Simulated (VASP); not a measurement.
## Geometry relaxation, with input and output: AlGaSb$_{2}$ (part 5 of 5)

Continued. System: AlGaSb$_{2}$ (interface cell, 16 atoms in the cell). Method: Kohn-Sham DFT of a periodic cell, LDA, VASP PAW LDA potentials, recommended, no spin polarisation (VASP 6.6.1); cutoff 220 eV, 3×2×1 k-mesh, Gaussian smearing of 0.05 eV. 

Geometry of the input (Å; fractional positions):
```
4.3566  0.0000  0.0000
0.0000  6.1611  0.0000
-0.0000  0.0000  17.4266
Al 0.0000  0.0000  0.0000
Al 0.5000  0.5000  0.1261
Al 0.0000  0.0000  0.2521
Al 0.5000  0.5000  0.3782
Sb 0.0000  0.2500  0.1261
Sb 0.5000  0.7500  -0.0000
Sb 0.0000  0.2500  0.3782
Sb 0.5000  0.7500  0.2521
Sb 0.0000  0.2500  0.6282
Sb 0.5000  0.7500  0.5043
Sb 0.0000  0.2500  0.8761
Sb 0.5000  0.7500  0.7521
Ga 0.0000  0.0000  0.5043
Ga 0.5000  0.5000  0.6282
Ga 0.0000  0.0000  0.7521
Ga 0.5000  0.5000  0.8761
```

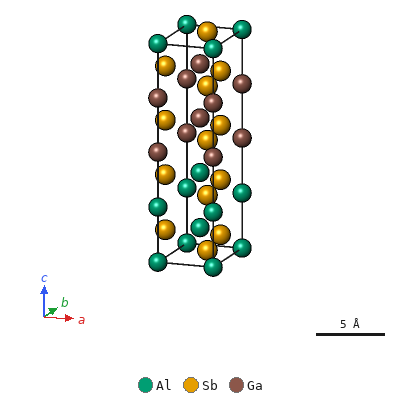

Fig. 1: The geometry at step 8, counting from 0 (spheres-only view of the cell of the calculation, seen slightly off an axis).

## Trajectory as extended XYZ, continued
```
16
Lattice="4.3566 0.0000 0.0000 0.0000 6.1611 0.0000 0.0000 0.0000 16.6701" Properties=species:S:1:pos:R:3:forces:R:3 step=7 energy=-70.50226
Al    0.0000    6.1393    0.0070    0.0000  -0.0012  -0.0034
Al    2.1783    3.0633    2.1028    0.0000  -0.0153   0.0136
Al    0.0000    6.1450    4.2056    0.0000  -0.0125   0.0161
Al    2.1783    3.0625    6.3086    0.0000  -0.0146   0.0160
Sb    0.0000    1.5574    2.1053    0.0000   0.0084   0.0174
Sb    2.1783    4.6346    0.0037    0.0000  -0.0080  -0.0002
Sb    0.0000    1.5498    6.3132    0.0000   0.0039   0.0127
Sb    2.1783    4.6374    4.2027    0.0000   0.0046   0.0122
Sb    0.0000    1.5634   10.4677    0.0000   0.0077  -0.0173
Sb    2.1783    4.6479    8.4028    0.0000   0.0220  -0.0009
Sb    0.0000    1.5717   14.5954    0.0000   0.0077  -0.0102
Sb    2.1783    4.6444   12.5390    0.0000   0.0119  -0.0137
Ga    0.0000    6.1420    8.4011    0.0000  -0.0137   0.0043
Ga    2.1783    3.0575   10.4714    0.0000   0.0005  -0.0119
Ga    0.0000    6.1370   12.5352    0.0000  -0.0006  -0.0168
Ga    2.1783    3.0579   14.5985    0.0000  -0.0009  -0.0178
16
Lattice="4.3566 0.0000 0.0000 0.0000 6.1611 0.0000 0.0000 0.0000 16.6724" Properties=species:S:1:pos:R:3:forces:R:3 step=8 energy=-70.50254
Al    0.0000    6.1397    0.0064    0.0000  -0.0013   0.0076
Al    2.1783    3.0621    2.1041    0.0000   0.0010   0.0110
Al    0.0000    6.1441    4.2075    0.0000  -0.0032   0.0113
Al    2.1783    3.0613    6.3108    0.0000   0.0012   0.0120
Sb    0.0000    1.5583    2.1070    0.0000  -0.0114   0.0109
Sb    2.1783    4.6336    0.0037    0.0000  -0.0060   0.0025
Sb    0.0000    1.5501    6.3148    0.0000  -0.0059   0.0148
Sb    2.1783    4.6378    4.2041    0.0000  -0.0080   0.0144
Sb    0.0000    1.5636   10.4677    0.0000   0.0092  -0.0100
Sb    2.1783    4.6498    8.4040    0.0000   0.0020  -0.0035
Sb    0.0000    1.5720   14.5971    0.0000   0.0039  -0.0179
Sb    2.1783    4.6452   12.5399    0.0000   0.0053  -0.0160
Ga    0.0000    6.1409    8.4028    0.0000   0.0001  -0.0029
Ga    2.1783    3.0577   10.4720    0.0000   0.0038  -0.0108
Ga    0.0000    6.1370   12.5355    0.0000   0.0082  -0.0110
Ga    2.1783    3.0581   14.5990    0.0000   0.0010  -0.0124
```

## Summary

```json
{"quantity": "outcome", "value": "converged"}
{"quantity": "electrons treated", "value": "104"}
{"quantity": "free energy", "value": "−70.5025 eV"}
{"quantity": "gap on the k-point mesh", "value": "0.33 eV"}
{"quantity": "final volume", "value": "447.51 Å³"}
{"quantity": "largest force (length of the vector) at the end", "value": "0.018 eV/Å"}
{"quantity": "hardware", "value": "8 threads of Intel Xeon (Emerald Rapids), 128 GiB of memory available, shared host"}
{"quantity": "wall time", "value": "27 s (CPU time 3.5 min)"}
{"quantity": "peak memory", "value": "0.16 GiB"}
```

A second look at the settings:

A setting needs another look in the VASP run above. ENCUT = 220 eV lies below the default cutoff (ENMAX) of the Ga_d potential. An incomplete basis shows most in the stress, where it acts as a false pressure (Pulay stress), and so also in a relaxed cell. The usual choice for stresses is about 1.3 times the largest ENMAX.

The run was repeated with this line in the INCAR, all else as before:

```
ENCUT = 380
```

|  | first run | second run |
| --- | --- | --- |
| relaxed volume per atom (Å³) | 27.97 | 28.78 |
| relaxed length of the third cell vector (Å) | 16.672 | 17.157 |
| gap on the k mesh (eV) | 0.33 | 0.46 |

With the change the relaxed volume per atom grows by 0.81 Å³ (2.9 %) and the gap rises by 0.13 eV. As far as this setting goes, the second run's values are the better ones. The other settings and the input cell are as before, and weren't tested. Both runs hold part of the cell fixed (LATTICE_CONSTRAINTS).

Both runs used VASP 6.6.1, the later one in a build with local bug fixes that don't change this comparison. The second took 240 s on one core of an Intel Xeon 6975P-C, on a shared host.

The calculation was launched with:

```sh
cat potpaw_LDA.64/Al/POTCAR potpaw_LDA.64/Sb/POTCAR potpaw_LDA.64/Ga_d/POTCAR > POTCAR
mpirun -np 8 vasp_std > vasp.out
```
